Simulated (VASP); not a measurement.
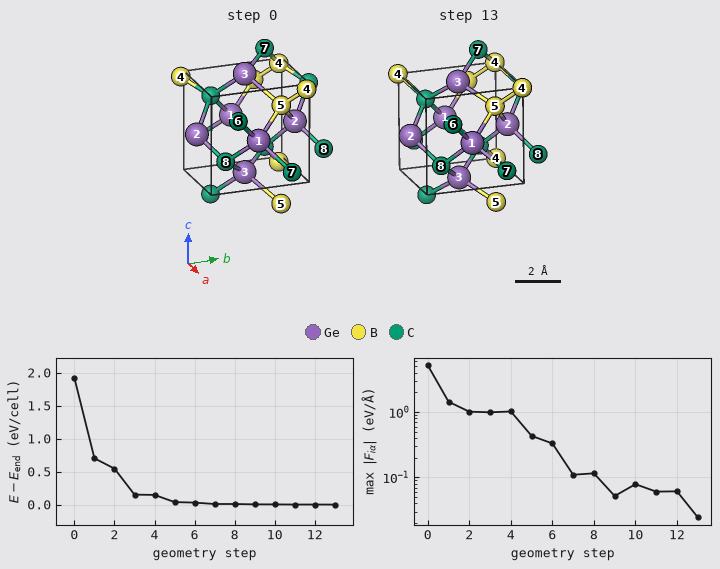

First and last geometry of a relaxation of solid Ge3B2C3 (a generated structure, set up in P1), with the history of the run. A ball-and-stick model of the cell of the calculation, seen slightly off an axis.

The run lets cell and atoms move.

The calculation used VASP 6.6.1, Kohn-Sham DFT of a periodic cell, PBE, VASP PAW PBE potentials, recommended.

Input
```
PREC = Normal ; ENCUT = 520
EDIFF = 1E-5 ; ISMEAR = 0
SIGMA = 0.15 ; LREAL = Auto
LASPH = True ; NELM = 80
ALGO = Fast ; ISIF = 3
LWAVE = False ; LCHARG = False
GGA = PE ; IBRION = 2
NSW = 110 ; EDIFFG = -0.03
ISYM = 0 ; KPAR = 2
```

Command:
```bash
cat potpaw_PBE.64/Ge_d/POTCAR potpaw_PBE.64/B/POTCAR potpaw_PBE.64/C/POTCAR > POTCAR
mpirun -np 2 vasp_std > vasp.out
```

Question: Read the history and describe the run.

Answer: It converged. The energy falls by 1.919 eV per cell of the calculation in 13 geometry steps. The largest force component goes from 5.2 to 0.025 eV/Å. The pressure goes from 5.44 to −0.07 GPa. The largest move relative to the cell is that of B4, 0.26 Å roughly along [0 1 2]. By element the largest moves are B 0.26 Å, Ge 0.21 Å, C 0.17 Å. The volume changes by −1.5 %, with a 4.429 → 4.500 Å (+1.6 %), b 4.510 → 4.462 Å (−1.1 %), c 4.557 → 4.456 Å (−2.2 %), α 86.2° → 88.1°, β 89.6° → 88.6°, γ 87.9° → 88.7°. Some distances before and after: B4–C8 2.097 → 1.716 Å, B4–B5 1.530 → 1.766 Å, Ge2–C7 2.210 → 1.977 Å, Ge3–B5 2.307 → 2.093 Å. New near contacts form, among them: B4–C8 (2.10 → 1.72 Å). Among the angles between lasting bonds that change: B5–B4–C6 119.2° → 108.7°, B5–Ge3–C6 114.6° → 123.6°, C7–Ge3–C8 126.0° → 118.0°. Within 0.06 Å the space group is P1 at the start and R3m at the end; at a tighter tolerance it can be lower.

Cost: the PBE cell relaxation behind this (8 atoms in its input) took 12 min on 2 MPI ranks of Intel Xeon Platinum 8259CL (Skylake/Cascade Lake). The host was shared with other jobs.

A second look at the settings:

The output of the VASP run above holds a warning:

```
You have a (more or less) 'small supercell' and for smaller cells
it is recommended to use the reciprocal-space projection scheme!
The real-space optimization is not efficient for small cells and it
is also less accurate ...
Therefore, set LREAL=.FALSE. in the INCAR file.
```

LREAL = Auto evaluates the projectors on a real-space grid. That approximation is meant to save time in large cells, and LREAL = .FALSE. avoids its error.

The run was repeated with this line in the INCAR, and nothing else changed:

```
LREAL = .FALSE.
```

The warning no longer appears.

|  | first run | second run |
| --- | --- | --- |
| relaxed length of the first cell vector (Å) | 4.500 | 4.495 |
| relaxed length of the second cell vector (Å) | 4.462 | 4.460 |
| relaxed length of the third cell vector (Å) | 4.456 | 4.457 |

Here the values hardly move, which could only be known by checking.

Both runs used VASP 6.6.1, the later one in a build with local bug fixes. The second took 11 min on one core of an Intel Xeon 6975P-C, on a shared host.
